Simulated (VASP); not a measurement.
## CdO: workfunction calculation (part 1 of 2)

System: CdO (slab, 12 atoms in the cell).
Method: Kohn-Sham DFT of a periodic cell, PBEsol, VASP PAW PBE potentials, recommended, no spin polarisation (VASP 6.6.1).

The structure derives from an entry of the Crystallography Open Database.

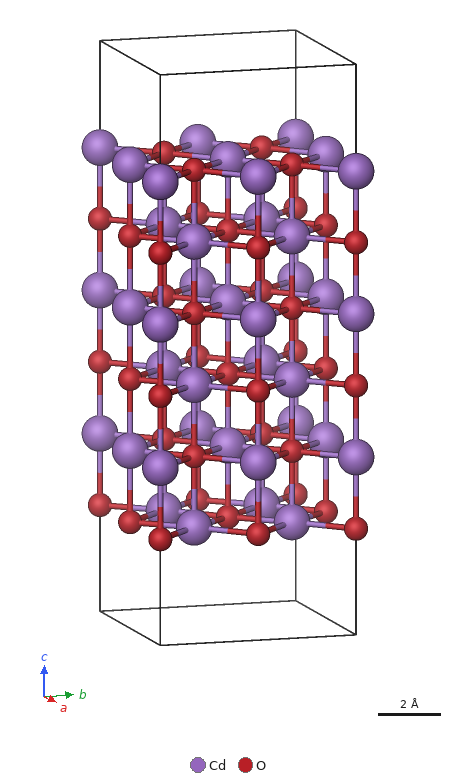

*The input geometry (ball-and-stick view of the 2 × 2 repeat of the cell, with the vacuum cut short, seen slightly off an axis). An atom can appear more than once, as a periodic image.*

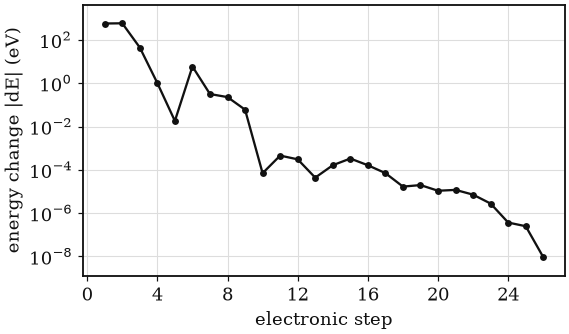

*Convergence of the self-consistent field: energy change |dE| against the electronic step.*

It takes 26 electronic steps. The density is held fixed in the first few steps, and dE rises again when its update begins.

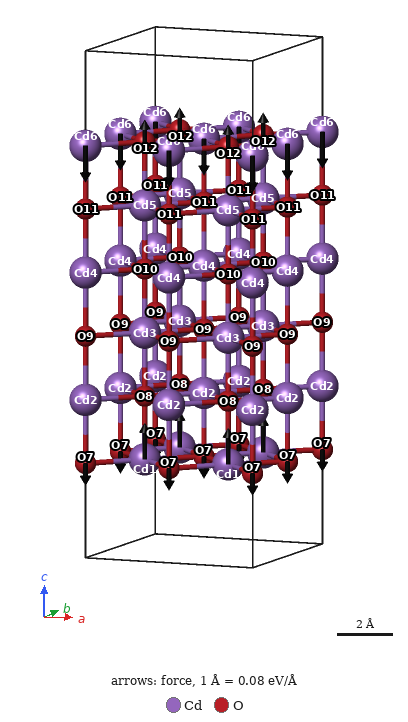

*Forces on the atoms as black arrows (ball-and-stick view of the 2 × 2 repeat of the cell, with the vacuum cut short, seen slightly off an axis; atoms are numbered from 1 in the order of the input); the smallest are left out.*

The largest act on Cd1, Cd6 (0.11 eV/Å); O7, O12 (0.07 eV/Å). The geometry is not a stationary point of this energy.

These pictures come from the run below.

INCAR:
```
SYSTEM = CdO
ALGO = Normal
DIPOL = 0.5 0.5 0.500
EDIFF = 1E-7
ENCUT = 250
GGA = PS
IDIPOL = 3
ISIF = 2
ISMEAR = 1
KPAR = 8
LASPH = .TRUE.
LCHARG = .TRUE.
LDIPOL = .TRUE.
LREAL = .FALSE.
LVACPOTAV = .TRUE.
LVHAR = .TRUE.
LWAVE = .FALSE.
NELM = 80
PREC = Accurate
SIGMA = 0.1
```

KPOINTS:
```
k-points
0
G
  10 10 1
  0 0 0
```

POSCAR:
```
CdO                                     
1.0
    3.3226947650      0.0000000000      0.0000000000
    0.0000000000      3.3226947650      0.0000000000
    0.0000000000      0.0000000000     27.7475000000
  Cd              O             
     6     6
Direct
     0.5000000000000000    0.5000000000000000    0.2881862849833584
     0.0000000000000000    0.0000000000000000    0.3723149226036182
     0.5000000000000000    0.5000000000000000    0.4575062180035147
     0.0000000000000000    0.0000000000000000    0.5424937819964855
     0.5000000000000000    0.5000000000000000    0.6276850773963818
     0.0000000000000000    0.0000000000000000    0.7118137150166415
     0.0000000000000000    0.0000000000000000    0.2873040596348857
     0.5000000000000000    0.5000000000000000    0.3726167767709271
     0.0000000000000000    0.0000000000000000    0.4574342792569919
     0.5000000000000000    0.5000000000000000    0.5425657207430079
     0.0000000000000000    0.0000000000000000    0.6273832232290730
     0.5000000000000000    0.5000000000000000    0.7126959403651143
```

Run as:
```bash
cat potpaw_PBE.64/Cd/POTCAR potpaw_PBE.64/O/POTCAR > POTCAR
mpirun -np 8 vasp_std > vasp.out
```

OSZICAR:
```
N       E                     dE             d eps       ncg     rms          rms(c)
DAV:   1     0.571493485386E+03    0.57149E+03   -0.39932E+04  3272   0.886E+02
DAV:   2    -0.129244733670E+02   -0.58442E+03   -0.57069E+03  3104   0.295E+02
DAV:   3    -0.573794271272E+02   -0.44455E+02   -0.43632E+02  3024   0.743E+01
DAV:   4    -0.583945265922E+02   -0.10151E+01   -0.10111E+01  3104   0.110E+01
DAV:   5    -0.584126276732E+02   -0.18101E-01   -0.18093E-01  3048   0.136E+00    0.202E+01
DAV:   6    -0.525064725813E+02    0.59062E+01   -0.17603E+01  4168   0.329E+01    0.166E+01
DAV:   7    -0.521902673467E+02    0.31621E+00   -0.26371E+00  3000   0.652E+00    0.978E+00
DAV:   8    -0.519621120908E+02    0.22816E+00   -0.10465E+00  2872   0.436E+00    0.148E+00
DAV:   9    -0.519021706286E+02    0.59941E-01   -0.17614E-01  3440   0.236E+00    0.439E-01
DAV:  10    -0.519021008077E+02    0.69821E-04   -0.34903E-02  3032   0.750E-01    0.255E-01
DAV:  11    -0.519025543603E+02   -0.45355E-03   -0.19578E-03  3056   0.226E-01    0.154E-01
DAV:  12    -0.519028598314E+02   -0.30547E-03   -0.86921E-04  2992   0.128E-01    0.837E-02
DAV:  13    -0.519029033997E+02   -0.43568E-04   -0.39741E-04  3016   0.831E-02    0.372E-02
DAV:  14    -0.519030662412E+02   -0.16284E-03   -0.25884E-04  3032   0.728E-02    0.203E-02
DAV:  15    -0.519033981261E+02   -0.33188E-03   -0.12851E-04  2880   0.498E-02    0.147E-02
DAV:  16    -0.519035608823E+02   -0.16276E-03   -0.50865E-05  2920   0.266E-02    0.834E-03
DAV:  17    -0.519036312496E+02   -0.70367E-04   -0.22710E-05  2904   0.322E-02    0.540E-03
DAV:  18    -0.519036480327E+02   -0.16783E-04   -0.48608E-06  3072   0.117E-02    0.289E-03
DAV:  19    -0.519036677818E+02   -0.19749E-04   -0.29388E-06  2920   0.672E-03    0.257E-03
DAV:  20    -0.519036785833E+02   -0.10801E-04   -0.77295E-07  2536   0.370E-03    0.170E-03
DAV:  21    -0.519036904127E+02   -0.11829E-04   -0.48385E-07  2200   0.419E-03    0.165E-03
DAV:  22    -0.519036975394E+02   -0.71268E-05   -0.25052E-07  2144   0.284E-03    0.520E-04
DAV:  23    -0.519037002958E+02   -0.27563E-05   -0.74072E-08  1992   0.201E-03    0.352E-04
DAV:  24    -0.519037006627E+02   -0.36693E-06   -0.11776E-08  1912   0.552E-04    0.154E-04
DAV:  25    -0.519037009113E+02   -0.24859E-06   -0.71883E-09  1840   0.395E-04    0.125E-04
DAV:  26    -0.519037009206E+02   -0.92587E-08   -0.10731E-09  1752   0.143E-04
   1 F= -.51903701E+02 E0= -.51904265E+02  d E =0.169311E-02
```

Parts of OUTCAR:
```
SYSTEM = CdO
   EDIFF = 1E-7
   ENCUT = 250
   GGA = PS
   ISIF = 2
   ISMEAR = 1
   LASPH = .TRUE.
   LREAL = .FALSE.
   NELM = 80
   PREC = Accurate

 ion  position               nearest neighbor table
   1  0.500  0.500  0.288-   8 2.34   7 2.35   7 2.35   7 2.35   7 2.35   2 3.31   2 3.31   2 3.31
                             2 3.31
   2  0.000  0.000  0.372-   8 2.35   8 2.35   8 2.35   8 2.35   7 2.36   9 2.36   1 3.31   1 3.31
                             1 3.31   1 3.31   3 3.33   3 3.33   3 3.33   3 3.33
   3  0.500  0.500  0.458-   9 2.35   9 2.35   9 2.35   9 2.35   8 2.36  10 2.36   4 3.33   4 3.33
                             4 3.33   4 3.33   2 3.33   2 3.33   2 3.33   2 3.33
   4  0.000  0.000  0.542-  10 2.35  10 2.35  10 2.35  10 2.35  11 2.36   9 2.36   3 3.33   3 3.33
                             3 3.33   3 3.33   5 3.33   5 3.33   5 3.33   5 3.33
   5  0.500  0.500  0.628-  11 2.35  11 2.35  11 2.35  11 2.35  12 2.36  10 2.36   6 3.31   6 3.31
                             6 3.31   6 3.31   4 3.33   4 3.33   4 3.33   4 3.33
   6  0.000  0.000  0.712-  11 2.34  12 2.35  12 2.35  12 2.35  12 2.35   5 3.31   5 3.31   5 3.31
                             5 3.31
   7  0.000  0.000  0.287-   1 2.35   1 2.35   1 2.35   1 2.35   2 2.36
   8  0.500  0.500  0.373-   1 2.34   2 2.35   2 2.35   2 2.35   2 2.35   3 2.36
   9  0.000  0.000  0.457-   3 2.35   3 2.35   3 2.35   3 2.35   4 2.36   2 2.36
  10  0.500  0.500  0.543-   4 2.35   4 2.35   4 2.35   4 2.35   3 2.36   5 2.36
  11  0.000  0.000  0.627-   6 2.34   5 2.35   5 2.35   5 2.35   5 2.35   4 2.36
  12  0.500  0.500  0.713-   6 2.35   6 2.35   6 2.35   6 2.35   5 2.36

  LATTYP: Found a simple tetragonal cell.
 ALAT       =     3.3226947650
 C/A-ratio  =     8.3509024940

  Lattice vectors:

 A1 = (   3.3226947650,   0.0000000000,   0.0000000000)
 A2 = (   0.0000000000,   3.3226947650,   0.0000000000)
 A3 = (   0.0000000000,   0.0000000000,  27.7475000000)

Analysis of symmetry for initial positions (statically):
=====================================================================
 Subroutine PRICEL returns:
 Original cell was already a primitive cell.

 Routine SETGRP: Setting up the symmetry group for a
 simple tetragonal supercell.

 Subroutine GETGRP returns: Found 16 space group operations
 (whereof  8 operations were pure point group operations)
 out of a pool of 16 trial point group operations.

The static configuration has the point symmetry C_4v.
 The point group associated with its full space group is D_4h.

Analysis of symmetry for dynamics (positions and initial velocities):
=====================================================================
 Subroutine PRICEL returns:
 Original cell was already a primitive cell.

 Routine SETGRP: Setting up the symmetry group for a
 simple tetragonal supercell.

 Subroutine GETGRP returns: Found 16 space group operations
 (whereof  8 operations were pure point group operations)
 out of a pool of 16 trial point group operations.

The dynamic configuration has the point symmetry C_4v.
 The point group associated with its full space group is D_4h.

 Subroutine INISYM returns: Found 16 space group operations
 (whereof  8 operations are pure point group operations),
 and found     1 'primitive' translations

----------------------------------------------------------------------------------------

                                     Primitive cell

  volume of cell :     306.3407

  direct lattice vectors                    reciprocal lattice vectors
     3.322694765  0.000000000  0.000000000     0.300960537  0.000000000  0.000000000
     0.000000000  3.322694765  0.000000000     0.000000000  0.300960537  0.000000000
     0.000000000  0.000000000 27.747500000     0.000000000  0.000000000  0.036039283

  length of vectors
     3.322694765  3.322694765 27.747500000     0.300960537  0.300960537  0.036039283

  position of ions in fractional coordinates (direct lattice)
     0.500000000  0.500000000  0.288186285
     0.000000000  0.000000000  0.372314923
     0.500000000  0.500000000  0.457506218
     0.000000000  0.000000000  0.542493782
     0.500000000  0.500000000  0.627685077
     0.000000000  0.000000000  0.711813715
     0.000000000  0.000000000  0.287304060
     0.500000000  0.500000000  0.372616777
     0.000000000  0.000000000  0.457434279
     0.500000000  0.500000000  0.542565721
     0.000000000  0.000000000  0.627383223
     0.500000000  0.500000000  0.712695940

  ion indices of the primitive-cell ions
   primitive index   ion index
                 1           1
                 2           2
                 3           3
                 4           4
                 5           5
                 6           6
                 7           7
                 8           8
                 9           9
                10          10
                11          11
                12          12

----------------------------------------------------------------------------------------

 KPOINTS: k-points

Automatic generation of k-mesh.
 Grid dimensions read from file:
 generate k-points for:   10   10    1

 Generating k-lattice:

  Cartesian coordinates                     Fractional coordinates (reciprocal lattice)
     0.030096054  0.000000000  0.000000000     0.100000000  0.000000000  0.000000000
     0.000000000  0.030096054  0.000000000     0.000000000  0.100000000  0.000000000
     0.000000000  0.000000000  0.036039283     0.000000000  0.000000000  1.000000000

  Length of vectors
     0.030096054  0.030096054  0.036039283

  Shift w.r.t. Gamma in fractional coordinates (k-lattice)
     0.000000000  0.000000000  0.000000000

 Subroutine IBZKPT returns following result:
 ===========================================

 Found     21 irreducible k-points:

 Following reciprocal coordinates:
            Coordinates               Weight
  0.000000  0.000000  0.000000      1.000000
  0.100000  0.000000  0.000000      4.000000
  0.200000  0.000000  0.000000      4.000000
  0.300000  0.000000  0.000000      4.000000
  0.400000  0.000000  0.000000      4.000000
  0.500000  0.000000  0.000000      2.000000
  0.100000  0.100000  0.000000      4.000000
  0.200000  0.100000  0.000000      8.000000
  0.300000  0.100000  0.000000      8.000000
  0.400000  0.100000  0.000000      8.000000
  0.500000  0.100000  0.000000      4.000000
  0.200000  0.200000  0.000000      4.000000
  0.300000  0.200000  0.000000      8.000000
  0.400000  0.200000  0.000000      8.000000
  0.500000  0.200000  0.000000      4.000000
  0.300000  0.300000  0.000000      4.000000
  0.400000  0.300000  0.000000      8.000000
  0.500000  0.300000  0.000000      4.000000
  0.400000  0.400000  0.000000      4.000000
  0.500000  0.400000  0.000000      4.000000
  0.500000  0.500000  0.000000      1.000000
   k-points           NKPTS =     21   k-points in BZ     NKDIM =     21   number of bands    NBANDS=     64
   number of dos      NEDOS =    301   number of ions     NIONS =     12
   total plane-waves  NPLWV =  46656
   dimension x,y,z NGX =    18 NGY =   18 NGZ =  144
   dimension x,y,z NGXF=    36 NGYF=   36 NGZF=  288
   ions per type =               6   6
   NGX,Y,Z   is equivalent  to a cutoff of   9.01,  9.01,  8.63 a.u.
   NGXF,Y,Z  is equivalent  to a cutoff of  18.01, 18.01, 17.26 a.u.
 SYSTEM =  CdO
   PREC   = accura    normal or accurate (medium, high low for compatibility)
   ISTART =      0    job   : 0-new  1-cont  2-samecut
   ICHARG =      2    charge: 1-file 2-atom 10-const
   ISPIN  =      1    spin polarized calculation?
   LNONCOLLINEAR =      F non collinear calculations
   LSORBIT =      F    spin-orbit coupling
   LASPH  =      T    aspherical Exc in radial PAW
   ENCUT  =  250.0 eV  18.37 Ry    4.29 a.u.   4.28  4.28 35.77*2*pi/ulx,y,z
   NELM   =     80;   NELMIN=  2; NELMDL= -5     # of ELM steps
   EDIFF  = 0.1E-06   stopping-criterion for ELM
   LREAL  =      F    real-space projection
   EDIFFG = 0.1E-05   stopping-criterion for IOM
   NSW    =      0    number of steps for IOM
   IBRION =     -1    ionic relax: 0-MD 1-quasi-New 2-CG
   NFREE  =      0    steps in history (QN), initial steepest desc. (CG)
   ISIF   =      2    stress and relaxation
   ISYM   =      2    0-nonsym 1-usesym 2-fastsym
   POTIM  = 0.5000    time-step for ionic-motion
   TEBEG  =    0.0;   TEEND  =   0.0 temperature during run
   PSTRESS=    0.0 pullay stress
   NELECT =     108.0000    total number of electrons
   NUPDOWN=      -1.0000    fix difference up-down
   EMIN   =  10.00;   EMAX   =-10.00  energy-range for DOS
   EFERMI =   0.00;   METHOD = LEGACY
   ISMEAR =     1;   SIGMA  =   0.10  broadening in eV -4-tet -1-fermi 0-gaus
   EFERMI_NEDOS =   21; number of points for ismear=-14 and -15
   IALGO  =     38    algorithm
   IMIX   =      4    mixing-type and parameters
     AMIX     =   0.40;   BMIX     =  1.00
     AMIX_MAG =   1.60;   BMIX_MAG =  1.00
  volume/ion in A,a.u.               =      25.53       172.27
  Fermi-wavevector in a.u.,A,eV,Ry     =   1.156506  2.185479 18.197871  1.337506
  Thomas-Fermi vector in A             =   2.293125
   LORBIT       =      0    0 simple, 1 ext, 2 COOP (PROOUT), +10 PAW based schemes
   GGA     = PS    functional components
   LHFCALC =     F    Hartree Fock is set to
   AEXX    =    0.0000 exact exchange contribution
   IVDW    =     0    specifies the selected vdW correction
   LEPSILON=     F    determine dielectric tensor
   LRPA    =     F    only Hartree local field effects (RPA)
 non-spin polarized calculation
 Methfessel and Paxton  Order N= 1 SIGMA  =   0.10
  energy-cutoff  :      250.00
  volume of cell :      306.34
 maximum number of plane-waves:      2782
 NGX is ok and might be reduce to    18
   NGX =  9   NGY =  9   NGZ = 71

 dipolmoment           0.000000      0.000000     -0.000000 electrons x Angstroem

 number of electron     107.9999794 magnetization

 dipolmoment           0.000000      0.000000      0.000000 electrons x Angstroem

 Free energy of the ion-electron system (eV)
  ---------------------------------------------------
  ext. energy  EPLUGINS =         0.00000000
  ---------------------------------------------------
  free energy    TOTEN  =       -51.90370092 eV

  energy without entropy =      -51.90539403  energy(sigma->0) =      -51.90426529

 E-fermi :  -1.5623     XC(G=0):  -6.6977     alpha+bet : -4.3477

 val. band max:       -1.5739759844   @ k =   0.5000   0.0000   0.0000
 cond. band min:      -1.2344935711   @ k =   0.1000   0.0000   0.0000
 fundamental gap:      0.3394824133
 Fermi energy:        -1.5623414663
```

(Continued in part 2 of 2.)

The VASP run behind this took 40 s of wall time on 8 MPI ranks of Intel Xeon Platinum 8488C (Sapphire Rapids). The host was shared with other jobs, which can slow a run.

A second look at the settings:

A setting needs another look in the VASP run above. ENCUT = 250 eV lies below the default cutoff (ENMAX) of the O potential. An incomplete basis shows most in the stress, where it acts as a false pressure (Pulay stress), and so also in a relaxed cell. The usual choice for stresses is about 1.3 times the largest ENMAX.

So the calculation was run again with this line in the INCAR, all else as before:

```
ENCUT = 520
```

|  | first run | second run |
| --- | --- | --- |
| pressure (GPa) | -37.97 | -1.36 |
| largest force on an atom (eV/Å) | 0.109 | 0.006 |
| work function, upper side (eV) | 5.07 | 4.94 |

With the change the pressure rises by 36.61 GPa and the largest force falls by 0.103 eV/Å. As far as this setting goes, the second run's values are the better ones. The other settings and the input cell are as before, and weren't tested.

Both runs used VASP 6.6.1, the later one in a build with local bug fixes that don't change this comparison. The second took 13 min on one core of an Intel Xeon Platinum 8375C, on a shared host.
